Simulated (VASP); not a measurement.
## Workfunction calculation of AlN (part 2 of 2)

AlN (slab, 8 atoms in the cell); Kohn-Sham DFT of a periodic cell, LDA, VASP PAW LDA potentials, recommended, no spin polarisation (VASP 6.6.1); cutoff 300 eV, 4×4×1 k-mesh, Gaussian smearing of 0.05 eV. The structure derives from an entry of the Crystallography Open Database.

Geometry of the input (Å; fractional positions):
```
3.1130  0.0000  0.0000
0.0000  4.9810  0.0000
0.0000  0.0000  13.5946
Al 0.0000  0.0000  0.3678
Al 0.5000  0.5000  0.4339
Al 0.5000  0.0000  0.5661
Al 1.0000  0.5000  0.6322
N  0.0000  0.3800  0.3678
N  0.5000  0.8800  0.4339
N  0.5000  0.3800  0.5661
N  1.0000  0.8800  0.6322
```

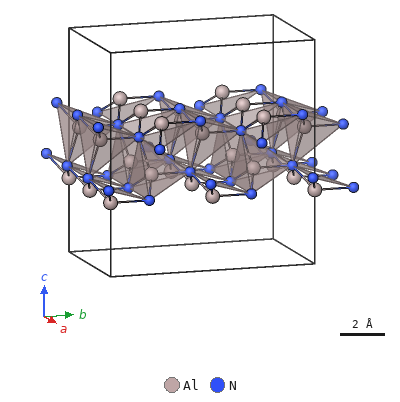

Figure 1. The structure as given in the input (polyhedral view of the 2 × 2 repeat of the cell, with the vacuum cut short, seen slightly off an axis; polyhedra are completed across the faces of the cell). An atom can appear more than once, as a periodic image.

Parts of OUTCAR, continued:
```
   k-points           NKPTS =      9   k-points in BZ     NKDIM =      9   number of bands    NBANDS=     21
   number of dos      NEDOS =    301   number of ions     NIONS =      8
   total plane-waves  NPLWV =  40320
   dimension x,y,z NGX =    18 NGY =   28 NGZ =   80
   dimension x,y,z NGXF=    36 NGYF=   56 NGZF=  160
   ions per type =               4   4
   NGX,Y,Z   is equivalent  to a cutoff of   9.61,  9.35,  9.78 a.u.
   NGXF,Y,Z  is equivalent  to a cutoff of  19.23, 18.69, 19.57 a.u.
 SYSTEM =  AlN
   PREC   = accura    normal or accurate (medium, high low for compatibility)
   ISTART =      0    job   : 0-new  1-cont  2-samecut
   ICHARG =      2    charge: 1-file 2-atom 10-const
   ISPIN  =      1    spin polarized calculation?
   LNONCOLLINEAR =      F non collinear calculations
   LSORBIT =      F    spin-orbit coupling
   LASPH  =      T    aspherical Exc in radial PAW
   ENCUT  =  300.0 eV  22.05 Ry    4.70 a.u.   4.40  7.03 19.20*2*pi/ulx,y,z
   NELM   =     60;   NELMIN=  2; NELMDL= -5     # of ELM steps
   EDIFF  = 0.1E-06   stopping-criterion for ELM
   LREAL  =      F    real-space projection
   EDIFFG = 0.1E-05   stopping-criterion for IOM
   NSW    =      0    number of steps for IOM
   IBRION =     -1    ionic relax: 0-MD 1-quasi-New 2-CG
   NFREE  =      0    steps in history (QN), initial steepest desc. (CG)
   ISIF   =      2    stress and relaxation
   ISYM   =      2    0-nonsym 1-usesym 2-fastsym
   POTIM  = 0.5000    time-step for ionic-motion
   TEBEG  =    0.0;   TEEND  =   0.0 temperature during run
   PSTRESS=    0.0 pullay stress
   NELECT =      32.0000    total number of electrons
   NUPDOWN=      -1.0000    fix difference up-down
   EMIN   =  10.00;   EMAX   =-10.00  energy-range for DOS
   EFERMI =   0.00;   METHOD = LEGACY
   ISMEAR =     0;   SIGMA  =   0.05  broadening in eV -4-tet -1-fermi 0-gaus
   EFERMI_NEDOS =   21; number of points for ismear=-14 and -15
   IALGO  =     38    algorithm
   IMIX   =      4    mixing-type and parameters
     AMIX     =   0.40;   BMIX     =  1.00
     AMIX_MAG =   1.60;   BMIX_MAG =  1.00
  volume/ion in A,a.u.               =      26.35       177.81
  Fermi-wavevector in a.u.,A,eV,Ry     =   0.873315  1.650326 10.376882  0.762679
  Thomas-Fermi vector in A             =   1.992688
   LORBIT       =      0    0 simple, 1 ext, 2 COOP (PROOUT), +10 PAW based schemes
   GGA     = CA    functional components
   LHFCALC =     F    Hartree Fock is set to
   AEXX    =    0.0000 exact exchange contribution
   IVDW    =     0    specifies the selected vdW correction
   LEPSILON=     F    determine dielectric tensor
   LRPA    =     F    only Hartree local field effects (RPA)
 non-spin polarized calculation
 Gauss-broadening in eV      SIGMA  =   0.05
  energy-cutoff  :      300.00
  volume of cell :      210.80
 maximum number of plane-waves:      2514
 NGX is ok and might be reduce to    18
   NGX =  9   NGY = 15   NGZ = 39

 dipolmoment           0.000000      0.000000      0.000000 electrons x Angstroem

 number of electron      31.9999985 magnetization

 dipolmoment           0.000000      0.000000     -0.000000 electrons x Angstroem

 Free energy of the ion-electron system (eV)
  ---------------------------------------------------
  ext. energy  EPLUGINS =         0.00000000
  ---------------------------------------------------
  free energy    TOTEN  =       -59.86360975 eV

  energy without entropy =      -59.86360975  energy(sigma->0) =      -59.86360975

 E-fermi :  -0.2528     XC(G=0):  -5.7564

 val. band max:       -0.5235064801   @ k =   0.0000   0.0000   0.0000
 cond. band min:       0.4421959369   @ k =   0.0000   0.0000   0.0000
 fundamental gap:      0.9657024170
 Fermi energy:        -0.2527894483

 k-point     1 :       0.0000    0.0000    0.0000
  band No.  band energies     occupation
      1     -15.7220      2.00000
      2     -14.6398      2.00000
      3     -13.0241      2.00000
      4     -12.5569      2.00000
      5      -6.4447      2.00000
      6      -5.8756      2.00000
      7      -4.7753      2.00000
      8      -4.3631      2.00000
      9      -2.8807      2.00000
     10      -2.4620      2.00000
     11      -2.3086      2.00000
     12      -1.4543      2.00000
     13      -1.1712      2.00000
     14      -0.7555      2.00000
     15      -0.5941      2.00000
     16      -0.5235      2.00000
     17       0.4422      0.00000
     18       1.6593      0.00000
     19       4.2408      0.00000
     20       4.9584      0.00000
     21       5.2100      0.00000

 k-point     2 :       0.2500    0.0000    0.0000
  band No.  band energies     occupation
      1     -15.2369      2.00000
      2     -14.2679      2.00000
      3     -12.7328      2.00000
      4     -12.4800      2.00000
      5      -5.8087      2.00000
      6      -5.2953      2.00000
      7      -4.8568      2.00000
      8      -4.4563      2.00000
      9      -4.1865      2.00000
     10      -4.1104      2.00000
     11      -2.4532      2.00000
     12      -2.2788      2.00000
     13      -2.0128      2.00000
     14      -1.6310      2.00000
     15      -1.0863      2.00000
     16      -0.6367      2.00000
     17       1.5579      0.00000
     18       1.8303      0.00000
     19       5.0716      0.00000
     20       5.1018      0.00000
     21       5.9771      0.00000

 k-point     3 :       0.5000    0.0000    0.0000
  band No.  band energies     occupation
      1     -14.5619      2.00000
      2     -13.8148      2.00000
      3     -12.5750      2.00000
      4     -12.4150      2.00000
      5      -6.0617      2.00000
      6      -5.4147      2.00000
      7      -5.1522      2.00000
      8      -4.6716      2.00000
      9      -4.4747      2.00000
     10      -3.8656      2.00000
     11      -2.9893      2.00000
     12      -2.8571      2.00000
     13      -2.7332      2.00000
     14      -2.2545      2.00000
     15      -1.1265      2.00000
     16      -0.7448      2.00000
     17       2.1555      0.00000
     18       2.6883      0.00000
     19       4.2293      0.00000
     20       4.8060      0.00000
     21       5.2194      0.00000

 k-point     4 :       0.0000    0.2500    0.0000
  band No.  band energies     occupation
      1     -15.5241      2.00000
      2     -14.6795      2.00000
      3     -13.2009      2.00000
      4     -12.7596      2.00000
      5      -6.0781      2.00000
      6      -5.8107      2.00000
      7      -4.8985      2.00000
      8      -3.8785      2.00000
      9      -2.7686      2.00000
     10      -2.4228      2.00000
     11      -2.3444      2.00000
     12      -2.1700      2.00000
     13      -1.1627      2.00000
     14      -0.8361      2.00000
     15      -0.8080      2.00000
     16      -0.6341      2.00000
     17       0.9831      0.00000
     18       1.5796      0.00000
     19       4.5515      0.00000
     20       4.6424      0.00000
     21       4.8064      0.00000

 k-point     5 :       0.2500    0.2500    0.0000
  band No.  band energies     occupation
      1     -15.0646      2.00000
      2     -14.3304      2.00000
      3     -12.8369      2.00000
      4     -12.5887      2.00000
      5      -5.6233      2.00000
      6      -5.5893      2.00000
      7      -4.9067      2.00000
      8      -4.9020      2.00000
      9      -3.8839      2.00000
     10      -3.5092      2.00000
     11      -2.7339      2.00000
     12      -2.2543      2.00000
     13      -1.8917      2.00000
     14      -1.5333      2.00000
     15      -0.8852      2.00000
     16      -0.6768      2.00000
     17       1.6509      0.00000
     18       1.7182      0.00000
     19       5.2156      0.00000
     20       5.6306      0.00000
     21       5.7521      0.00000

 [... the levels of 3 k-points are left out ...]

 k-point     9 :       0.5000    0.5000    0.0000
  band No.  band energies     occupation
      1     -14.1762      2.00000
      2     -14.1762      2.00000
      3     -12.4244      2.00000
      4     -12.4244      2.00000
      5      -6.4027      2.00000
      6      -6.4027      2.00000
      7      -5.8174      2.00000
      8      -5.8174      2.00000
      9      -3.4026      2.00000
     10      -3.4026      2.00000
     11      -2.1560      2.00000
     12      -2.1560      2.00000
     13      -2.1074      2.00000
     14      -2.1074      2.00000
     15      -0.5772      2.00000
     16      -0.5772      2.00000
     17       2.4161      0.00000
     18       2.4161      0.00000
     19       4.2988      0.00000
     20       4.2988      0.00000
     21       5.2001      0.00000

------------------------ aborting loop because EDIFF is reached ----------------------------------------

  FORCE on cell =-STRESS in cart. coord.  units (eV):
  Direction    XX          YY          ZZ          XY          YZ          ZX
  --------------------------------------------------------------------------------------
  -------------------------------------------------------------------------------------
  Total      -14.5656492    -21.3856453    -16.2097866      0.0000000      0.0000000      0.0000000
  in kB     -110.7079688   -162.5441698   -123.2044326      0.0000000      0.0000000      0.0000000
  external PRESSURE =    -132.1521904 kB  Pullay stress =       0.0000000 kB

 VOLUME and BASIS-vectors are now :
 -----------------------------------------------------------------------------
  energy-cutoff  :      300.00
  volume of cell :      210.80
      direct lattice vectors                 reciprocal lattice vectors
     3.113000000  0.000000000  0.000000000     0.321233537  0.000000000  0.000000000
     0.000000000  4.981000000  0.000000000     0.000000000  0.200762899  0.000000000
     0.000000000  0.000000000 13.594582777     0.000000000  0.000000000  0.073558712

 POSITION                                       TOTAL-FORCE (eV/Angst)
 -----------------------------------------------------------------------------------
      0.00000      0.00000      5.00000         0.000000      1.649088      2.257645
      1.55650      2.49050      5.89865         0.000000     -0.764322     -1.810655
      1.55650      0.00000      7.69594         0.000000     -0.764322      1.810655
      0.00000      2.49050      8.59458         0.000000      1.649088     -2.257645
      0.00000      1.89278      5.00000         0.000000     -0.731283      0.736631
      1.55650      4.38328      5.89865         0.000000     -0.153484     -1.711369
      1.55650      1.89278      7.69594         0.000000     -0.153484      1.711369
      0.00000      4.38328      8.59458         0.000000     -0.731283     -0.736631
 -----------------------------------------------------------------------------------
    total drift:                               -0.000000     -0.000348      0.000009

  FREE ENERGIE OF THE ION-ELECTRON SYSTEM (eV)
  ---------------------------------------------------
  free  energy   TOTEN  =       -59.8636097513 eV

  energy  without entropy=      -59.8636097513  energy(sigma->0) =      -59.86360975

 vacuum level on the upper side and lower side of the slab         4.614         4.614
```

CONTCAR:
```
AlN
   1.00000000000000
     3.1130000000000000    0.0000000000000000    0.0000000000000000
     0.0000000000000000    4.9809999999999999    0.0000000000000000
     0.0000000000000000    0.0000000000000000   13.5945827768999994
  Al              N
     4     4
Direct
     0.0000000001000018    0.0000000000000000    0.3677935603000009
     0.5000000000000000    0.5000000000000000    0.4338967802000013
     0.5000000001000018    0.0000000000000000    0.5661032197999987
     0.0000000000000000    0.5000000000000000    0.6322064396999991
     0.0000000001000018    0.3800000000000026    0.3677935603000009
     0.5000000000000000    0.8800000000000026    0.4338967802000013
     0.5000000001000018    0.3800000000000026    0.5661032197999987
     0.0000000000000000    0.8800000000000026    0.6322064396999991

  0.00000000E+00  0.00000000E+00  0.00000000E+00
  0.00000000E+00  0.00000000E+00  0.00000000E+00
  0.00000000E+00  0.00000000E+00  0.00000000E+00
  0.00000000E+00  0.00000000E+00  0.00000000E+00
  0.00000000E+00  0.00000000E+00  0.00000000E+00
  0.00000000E+00  0.00000000E+00  0.00000000E+00
  0.00000000E+00  0.00000000E+00  0.00000000E+00
  0.00000000E+00  0.00000000E+00  0.00000000E+00
```

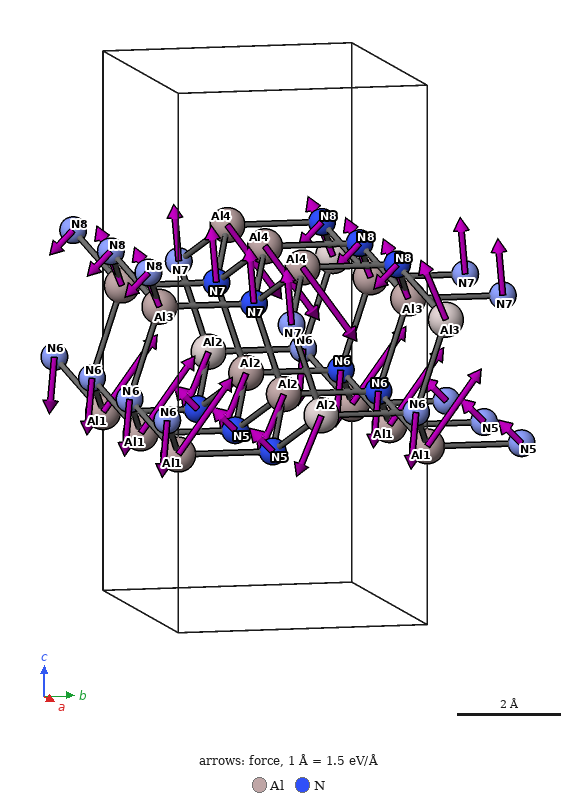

Figure 2. Forces on the atoms as pink arrows (ball-and-stick view of the 2 × 1 repeat of the cell, with the vacuum cut short, seen slightly off an axis; neighbours outside the cell are drawn fainter; atoms are numbered from 1 in the order of the input). The largest act on Al1, Al4 (2.80 eV/Å); Al2, Al3 (1.97 eV/Å); N6, N7 (1.72 eV/Å); N5, N8 (1.04 eV/Å). The geometry is not a stationary point of this energy.

Time and hardware: the VASP run behind this needed 24 s of wall time on 2 MPI ranks of Intel Xeon Platinum 8375C (Ice Lake). The command was `mpirun -np 2 vasp_std > vasp.out`. The host was shared, so the time is rough.

A closer look at the VASP input:

There is a fault in the input of the VASP run above. ENCUT = 300 eV lies below the default cutoff (ENMAX) of the N potential. An incomplete basis shows most in the stress, where it acts as a false pressure (Pulay stress), and so also in a relaxed cell. The usual choice for stresses is about 1.3 times the largest ENMAX.

The run was repeated with this line in the INCAR, all else as before:

```
ENCUT = 520
```

|  | first run | second run |
| --- | --- | --- |
| pressure (GPa) | -13.22 | -4.57 |
| largest force on an atom (eV/Å) | 2.796 | 2.811 |

With the change the pressure rises by 8.65 GPa. As far as this setting goes, the second run's values are the better ones. The other settings and the input cell are as before, and weren't tested.

Both runs used VASP 6.6.1, the later one in a build with local bug fixes that don't change this comparison. The second took 42 s on one core of an Intel Xeon 6975P-C, on a shared host.
